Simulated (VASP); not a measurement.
# Geometry relaxation of WC (part 2 of 2)

The same run, continued: WC (2 atoms in the cell); Kohn-Sham DFT of a periodic cell, PBE, VASP PAW PBE potentials, recommended, no spin polarisation (VASP 6.6.1); cutoff 200 eV, 18×18×14 k-mesh, Gaussian smearing of 0.1 eV. The structure derives from an entry of the Crystallography Open Database.

Geometry of the input (Å; fractional positions):
```
2.8561  0.0000  -0.0000
-1.4280  2.4734  0.0000
0.0000  0.0000  2.8016
W  0.0000  0.0000  0.0000
C  0.6667  0.3333  0.5000
```

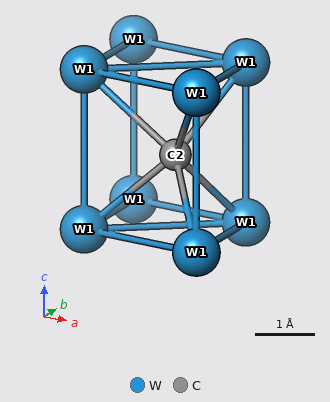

Fig. 1: The geometry at step 3, counting from 0 (ball-and-stick view of the cell of the calculation, seen slightly off an axis; atoms are numbered from 1 in the order of the input).

Parts of OUTCAR, continued:
```
 -----------------------------------------------------------------------------------
      0.00000      0.00000      0.00000         0.000000     -0.000000      0.000000
      1.42803      0.82447      1.40080        -0.000000      0.000000      0.000000
 -----------------------------------------------------------------------------------
    total drift:                               -0.000004      0.000002     -0.000000

  FREE ENERGIE OF THE ION-ELECTRON SYSTEM (eV)
  ---------------------------------------------------
  free  energy   TOTEN  =       -22.4775200835 eV

  energy  without entropy=      -22.4764406351  energy(sigma->0) =      -22.47698036

--------------------------------------- Ionic step        2  -------------------------------------------

 number of electron      17.9999993 magnetization

------------------------ aborting loop because EDIFF is reached ----------------------------------------

  FORCE on cell =-STRESS in cart. coord.  units (eV):
  Direction    XX          YY          ZZ          XY          YZ          ZX
  --------------------------------------------------------------------------------------
  -------------------------------------------------------------------------------------
  Total        1.2484545      1.2484545      1.2019412     -0.0000000      0.0000000      0.0000000
  in kB      103.3877866    103.3877869     99.5358949     -0.0000000      0.0000000      0.0000000
  external PRESSURE =     102.1038228 kB  Pullay stress =       0.0000000 kB

 VOLUME and BASIS-vectors are now :
 -----------------------------------------------------------------------------
  energy-cutoff  :      200.00
  volume of cell :       19.35
      direct lattice vectors                 reciprocal lattice vectors
     2.831607120  0.000000000  0.000000000     0.353156338  0.203894906 -0.000000000
    -1.415803560  2.452243703 -0.000000000    -0.000000000  0.407789813 -0.000000000
     0.000000000  0.000000000  2.786233097    -0.000000000  0.000000000  0.358907516

 POSITION                                       TOTAL-FORCE (eV/Angst)
 -----------------------------------------------------------------------------------
     -1.41580      2.45224     -0.00000        -0.000000      0.000000      0.000000
      1.41580      0.81741      1.39312         0.000000     -0.000000     -0.000000
 -----------------------------------------------------------------------------------
    total drift:                               -0.000004      0.000002     -0.000000

  FREE ENERGIE OF THE ION-ELECTRON SYSTEM (eV)
  ---------------------------------------------------
  free  energy   TOTEN  =       -22.4672387933 eV

  energy  without entropy=      -22.4661899435  energy(sigma->0) =      -22.46671437

--------------------------------------- Ionic step        3  -------------------------------------------

 number of electron      17.9999996 magnetization

------------------------ aborting loop because EDIFF is reached ----------------------------------------

  FORCE on cell =-STRESS in cart. coord.  units (eV):
  Direction    XX          YY          ZZ          XY          YZ          ZX
  --------------------------------------------------------------------------------------
  -------------------------------------------------------------------------------------
  Total       -0.0251343     -0.0251343      0.0668917      0.0000000      0.0000000      0.0000000
  in kB       -2.0443584     -2.0443585      5.4408067      0.0000000      0.0000000      0.0000000
  external PRESSURE =       0.4506966 kB  Pullay stress =       0.0000000 kB

 VOLUME and BASIS-vectors are now :
 -----------------------------------------------------------------------------
  energy-cutoff  :      200.00
  volume of cell :       19.70
      direct lattice vectors                 reciprocal lattice vectors
     2.850955703  0.000000000  0.000000000     0.350759571  0.202511133 -0.000000000
    -1.425477851  2.469000067 -0.000000000    -0.000000000  0.405022265 -0.000000000
     0.000000000  0.000000000  2.798389635    -0.000000000  0.000000000  0.357348379

 POSITION                                       TOTAL-FORCE (eV/Angst)
 -----------------------------------------------------------------------------------
      0.00000      0.00000      0.00000         0.000000     -0.000000      0.000000
      1.42548      0.82300      1.39919        -0.000000      0.000000      0.000000
 -----------------------------------------------------------------------------------
    total drift:                               -0.000003      0.000002     -0.000000

  FREE ENERGIE OF THE ION-ELECTRON SYSTEM (eV)
  ---------------------------------------------------
  free  energy   TOTEN  =       -22.4782960764 eV

  energy  without entropy=      -22.4772261426  energy(sigma->0) =      -22.47776111

--------------------------------------- Ionic step        4  -------------------------------------------

 number of electron      17.9999996 magnetization

------------------------ aborting loop because EDIFF is reached ----------------------------------------

  FORCE on cell =-STRESS in cart. coord.  units (eV):
  Direction    XX          YY          ZZ          XY          YZ          ZX
  --------------------------------------------------------------------------------------
  -------------------------------------------------------------------------------------
  Total       -0.0216640     -0.0216640      0.0707886      0.0000000      0.0000000      0.0000000
  in kB       -1.7622622     -1.7622622      5.7583149      0.0000000      0.0000000      0.0000000
  external PRESSURE =       0.7445968 kB  Pullay stress =       0.0000000 kB

 VOLUME and BASIS-vectors are now :
 -----------------------------------------------------------------------------
  energy-cutoff  :      200.00
  volume of cell :       19.70
      direct lattice vectors                 reciprocal lattice vectors
     2.850853679  0.000000000  0.000000000     0.350772124  0.202518380 -0.000000000
    -1.425426840  2.468911712 -0.000000000    -0.000000000  0.405036760 -0.000000000
     0.000000000  0.000000000  2.798325535    -0.000000000  0.000000000  0.357356565

 POSITION                                       TOTAL-FORCE (eV/Angst)
 -----------------------------------------------------------------------------------
     -1.42543      2.46891     -0.00000        -0.000000      0.000000      0.000000
      1.42543      0.82297      1.39916         0.000000     -0.000000      0.000000
 -----------------------------------------------------------------------------------
    total drift:                               -0.000004      0.000002     -0.000000

  FREE ENERGIE OF THE ION-ELECTRON SYSTEM (eV)
  ---------------------------------------------------
  free  energy   TOTEN  =       -22.4782957710 eV

  energy  without entropy=      -22.4772259665  energy(sigma->0) =      -22.47776087

--------------------------------------- Ionic step        5  -------------------------------------------

 number of electron      17.9999994 magnetization

------------------------ aborting loop because EDIFF is reached ----------------------------------------

  FORCE on cell =-STRESS in cart. coord.  units (eV):
  Direction    XX          YY          ZZ          XY          YZ          ZX
  --------------------------------------------------------------------------------------
  -------------------------------------------------------------------------------------
  Total        0.0373889      0.0373889     -0.0970290     -0.0000000     -0.0000000     -0.0000000
  in kB        3.0409836      3.0409836     -7.8917502     -0.0000000     -0.0000000     -0.0000000
  external PRESSURE =      -0.6032610 kB  Pullay stress =       0.0000000 kB

 VOLUME and BASIS-vectors are now :
 -----------------------------------------------------------------------------
  energy-cutoff  :      200.00
  volume of cell :       19.70
      direct lattice vectors                 reciprocal lattice vectors
     2.849147091  0.000000000 -0.000000000     0.350982230  0.202639685 -0.000000000
    -1.424573545  2.467433763 -0.000000000    -0.000000000  0.405279370 -0.000000000
     0.000000000  0.000000000  2.802067672    -0.000000000  0.000000000  0.356879318

 POSITION                                       TOTAL-FORCE (eV/Angst)
 -----------------------------------------------------------------------------------
      2.84915      0.00000     -0.00000         0.000000     -0.000000      0.000000
      1.42457      0.82248      1.40103        -0.000000      0.000000      0.000000
 -----------------------------------------------------------------------------------
    total drift:                               -0.000004      0.000002      0.000000

  FREE ENERGIE OF THE ION-ELECTRON SYSTEM (eV)
  ---------------------------------------------------
  free  energy   TOTEN  =       -22.4782439885 eV

  energy  without entropy=      -22.4771882247  energy(sigma->0) =      -22.47771611

--------------------------------------- Ionic step        6  -------------------------------------------

 number of electron      17.9999996 magnetization

------------------------ aborting loop because EDIFF is reached ----------------------------------------

  FORCE on cell =-STRESS in cart. coord.  units (eV):
  Direction    XX          YY          ZZ          XY          YZ          ZX
  --------------------------------------------------------------------------------------
  -------------------------------------------------------------------------------------
  Total       -0.0023310     -0.0023310      0.0211107      0.0000000      0.0000000      0.0000000
  in kB       -0.1896087     -0.1896087      1.7171825      0.0000000      0.0000000      0.0000000
  external PRESSURE =       0.4459884 kB  Pullay stress =       0.0000000 kB

 VOLUME and BASIS-vectors are now :
 -----------------------------------------------------------------------------
  energy-cutoff  :      200.00
  volume of cell :       19.70
      direct lattice vectors                 reciprocal lattice vectors
     2.850337911  0.000000000 -0.000000000     0.350835596  0.202555026 -0.000000000
    -1.425168956  2.468465044 -0.000000000    -0.000000000  0.405110051 -0.000000000
     0.000000000  0.000000000  2.799456489    -0.000000000  0.000000000  0.357212196

 POSITION                                       TOTAL-FORCE (eV/Angst)
 -----------------------------------------------------------------------------------
     -1.42517      2.46847     -0.00000         0.000000     -0.000000     -0.000000
      1.42517      0.82282      1.39973        -0.000000      0.000000      0.000000
 -----------------------------------------------------------------------------------
    total drift:                               -0.000004      0.000002     -0.000000

  FREE ENERGIE OF THE ION-ELECTRON SYSTEM (eV)
  ---------------------------------------------------
  free  energy   TOTEN  =       -22.4783187480 eV

  energy  without entropy=      -22.4772532302  energy(sigma->0) =      -22.47778599

--------------------------------------- Ionic step        7  -------------------------------------------

 number of electron      17.9999995 magnetization

 Free energy of the ion-electron system (eV)
  ---------------------------------------------------
  ext. energy  EPLUGINS =         0.00000000
  ---------------------------------------------------
  free energy    TOTEN  =       -22.47832019 eV

  energy without entropy =      -22.47725626  energy(sigma->0) =      -22.47778823

 E-fermi :  11.9801     XC(G=0): -14.1032

 val. band max:       11.9698853095   @ k =   0.4444  -0.0000   0.4286
 cond. band min:      12.0229030134   @ k =   0.3333   0.2222   0.0000
 fundamental gap:      0.0530177039
 Fermi energy:        11.9800620477

 k-point     1 :       0.0000    0.0000    0.0000
  band No.  band energies     occupation
      1     -61.8975      2.00000
      2     -25.9194      2.00000
      3     -25.7752      2.00000
      4     -25.7752      2.00000
      5      -3.2048      2.00000
      6       7.2940      2.00000
      7       8.3891      2.00000
      8       8.3891      2.00000
      9      11.9108      1.67241
     10      15.4070      0.00000
     11      15.4070      0.00000
     12      17.9308      0.00000
     13      17.9308      0.00000

 k-point     2 :       0.0556   -0.0000    0.0000
  band No.  band energies     occupation
      1     -61.8953      2.00000
      2     -25.9152      2.00000
      3     -25.8076      2.00000
      4     -25.7824      2.00000
      5      -3.1175      2.00000
      6       7.3327      2.00000
      7       8.2570      2.00000
      8       8.4724      2.00000
      9      11.6395      2.00000
     10      15.3737      0.00000
     11      15.7092      0.00000
     12      17.7312      0.00000
     13      17.8676      0.00000

 k-point     3 :       0.1111   -0.0000    0.0000
  band No.  band energies     occupation
      1     -61.8877      2.00000
      2     -25.9028      2.00000
      3     -25.9000      2.00000
      4     -25.8031      2.00000
      5      -2.8621      2.00000
      6       7.3549      2.00000
      7       8.0686      2.00000
      8       8.7361      2.00000
      9      11.1450      2.00000
     10      15.2985      0.00000
     11      16.5245      0.00000
     12      17.4076      0.00000
     13      17.7964      0.00000

 k-point     4 :       0.1667   -0.0000    0.0000
  band No.  band energies     occupation
      1     -61.8781      2.00000
      2     -26.0392      2.00000
      3     -25.8843      2.00000
      4     -25.8346      2.00000
      5      -2.4625      2.00000
      6       6.9803      2.00000
      7       8.1360      2.00000
      8       9.1191      2.00000
      9      10.4148      2.00000
     10      15.1531      0.00000
     11      16.6926      0.00000
     12      17.3453      0.00000
     13      17.5423      0.00000

 k-point     5 :       0.2222   -0.0000    0.0000
  band No.  band energies     occupation
      1     -61.8656      2.00000
      2     -26.2060      2.00000
      3     -25.8730      2.00000
      4     -25.8613      2.00000
      5      -1.9495      2.00000
      6       6.4259      2.00000
      7       8.3996      2.00000
      8       9.6107      2.00000
      9       9.7232      2.00000
     10      14.9831      0.00000
     11      16.0974      0.00000
     12      17.2980      0.00000
     13      18.0963      0.00000

 [... the levels of 18 k-points are left out ...]

 k-point    24 :       0.3889    0.1111    0.0000
  band No.  band energies     occupation
      1     -61.8200      2.00000
      2     -26.7151      2.00000
      3     -26.0767      2.00000
      4     -25.7779      2.00000
      5       0.3279      2.00000
      6       4.7588      2.00000
      7       8.1144      2.00000
      8       8.1182      2.00000
      9      11.5357      2.00000
     10      13.8508      0.00000
     11      15.8228      0.00000
     12      17.2357      0.00000
     13      20.1968      0.00000

 [... further k-points ...]

------------------------ aborting loop because EDIFF is reached ----------------------------------------

  FORCE on cell =-STRESS in cart. coord.  units (eV):
  Direction    XX          YY          ZZ          XY          YZ          ZX
  --------------------------------------------------------------------------------------
  -------------------------------------------------------------------------------------
  Total        0.0036818      0.0036818      0.0028244     -0.0000000     -0.0000000     -0.0000000
  in kB        0.2994816      0.2994816      0.2297381     -0.0000000     -0.0000000     -0.0000000
  external PRESSURE =       0.2762338 kB  Pullay stress =       0.0000000 kB

 VOLUME and BASIS-vectors are now :
 -----------------------------------------------------------------------------
  energy-cutoff  :      200.00
  volume of cell :       19.70
      direct lattice vectors                 reciprocal lattice vectors
     2.850158184  0.000000000 -0.000000000     0.350857719  0.202567798 -0.000000000
    -1.425079092  2.468309396 -0.000000000    -0.000000000  0.405135597 -0.000000000
     0.000000000  0.000000000  2.799850588    -0.000000000  0.000000000  0.357161916

 POSITION                                       TOTAL-FORCE (eV/Angst)
 -----------------------------------------------------------------------------------
      2.85016      0.00000     -0.00000         0.000000      0.000000     -0.000000
      1.42508      0.82277      1.39993        -0.000000     -0.000000      0.000000
 -----------------------------------------------------------------------------------
    total drift:                               -0.000004      0.000002      0.000000

  FREE ENERGIE OF THE ION-ELECTRON SYSTEM (eV)
  ---------------------------------------------------
  free  energy   TOTEN  =       -22.4783201927 eV

  energy  without entropy=      -22.4772562611  energy(sigma->0) =      -22.47778823

 reached required accuracy - stopping structural energy minimisation
```

CONTCAR:
```
WC
   1.00000000000000
     2.8501581836794943    0.0000000000001191   -0.0000000000000000
    -1.4250790918895408    2.4683093955434465   -0.0000000000000000
     0.0000000000000000    0.0000000000000000    2.7998505884671596
  W               C
     1     1
Direct
     1.0000000000000000    0.0000000000000000    0.0000000000000000
     0.6666666699999979    0.3333333300000021    0.5000000000000000

  0.00000000E+00  0.00000000E+00  0.00000000E+00
  0.00000000E+00  0.00000000E+00  0.00000000E+00
```

Trajectory as extended XYZ (Å, eV, eV/Å), 7 frames, from step=0 to step=6:
```
2
Lattice="2.8561 0.0000 0.0000 -1.4280 2.4734 0.0000 0.0000 0.0000 2.8016" Properties=species:S:1:pos:R:3:forces:R:3 step=0 energy=-22.47752
W     0.0000    0.0000    0.0000    0.0000   0.0000   0.0000
C     1.4280    0.8245    1.4008    0.0000   0.0000   0.0000
2
Lattice="2.8316 0.0000 0.0000 -1.4158 2.4522 -0.0000 0.0000 0.0000 2.7862" Properties=species:S:1:pos:R:3:forces:R:3 step=1 energy=-22.46724
W    -1.4158    2.4522    0.0000    0.0000   0.0000   0.0000
C     1.4158    0.8174    1.3931    0.0000   0.0000   0.0000
2
Lattice="2.8510 0.0000 0.0000 -1.4255 2.4690 -0.0000 0.0000 0.0000 2.7984" Properties=species:S:1:pos:R:3:forces:R:3 step=2 energy=-22.47830
W     0.0000    0.0000    0.0000    0.0000   0.0000   0.0000
C     1.4255    0.8230    1.3992    0.0000   0.0000   0.0000
2
Lattice="2.8509 0.0000 0.0000 -1.4254 2.4689 -0.0000 0.0000 0.0000 2.7983" Properties=species:S:1:pos:R:3:forces:R:3 step=3 energy=-22.47830
W    -1.4254    2.4689    0.0000    0.0000   0.0000   0.0000
C     1.4254    0.8230    1.3992    0.0000   0.0000   0.0000
2
Lattice="2.8491 0.0000 -0.0000 -1.4246 2.4674 -0.0000 0.0000 0.0000 2.8021" Properties=species:S:1:pos:R:3:forces:R:3 step=4 energy=-22.47824
W     2.8491    0.0000    0.0000    0.0000   0.0000   0.0000
C     1.4246    0.8225    1.4010    0.0000   0.0000   0.0000
2
Lattice="2.8503 0.0000 -0.0000 -1.4252 2.4685 -0.0000 0.0000 0.0000 2.7995" Properties=species:S:1:pos:R:3:forces:R:3 step=5 energy=-22.47832
W    -1.4252    2.4685    0.0000    0.0000   0.0000   0.0000
C     1.4252    0.8228    1.3997    0.0000   0.0000   0.0000
2
Lattice="2.8502 0.0000 -0.0000 -1.4251 2.4683 -0.0000 0.0000 0.0000 2.7999" Properties=species:S:1:pos:R:3:forces:R:3 step=6 energy=-22.47832
W     2.8502    0.0000    0.0000    0.0000   0.0000   0.0000
C     1.4251    0.8228    1.3999    0.0000   0.0000   0.0000
```

Cost: the PBE cell relaxation behind this (2 atoms in its input) needed 25 s of wall time on one MPI rank of Intel Xeon 6975P-C (Granite Rapids). Command: `mpirun -np 1 vasp_std > vasp.out`. The host was shared with other jobs, which can slow a run.

Refining the calculation:

A setting needs another look in the VASP run above. ENCUT = 200 eV lies below the default cutoff (ENMAX) of the C potential. An incomplete basis shows most in the stress, where it acts as a false pressure (Pulay stress), and so also in a relaxed cell. The usual choice for stresses is about 1.3 times the largest ENMAX.

The run was repeated with this line in the INCAR, all else as before:

```
ENCUT = 520
```

|  | first run | second run |
| --- | --- | --- |
| relaxed volume per atom (Å³) | 9.85 | 10.55 |
| relaxed length of the first cell vector (Å) | 2.850 | 2.924 |
| relaxed length of the third cell vector (Å) | 2.800 | 2.850 |

With the change the relaxed volume per atom grows by 0.70 Å³ (7.1 %). As far as this setting goes, the second run's values are the better ones. The other settings and the input cell are as before, and weren't tested.

Both runs used VASP 6.6.1, the later one in a build with local bug fixes that don't change this comparison. The second took 192 s on one core of an Intel Xeon 6975P-C, on a shared host.
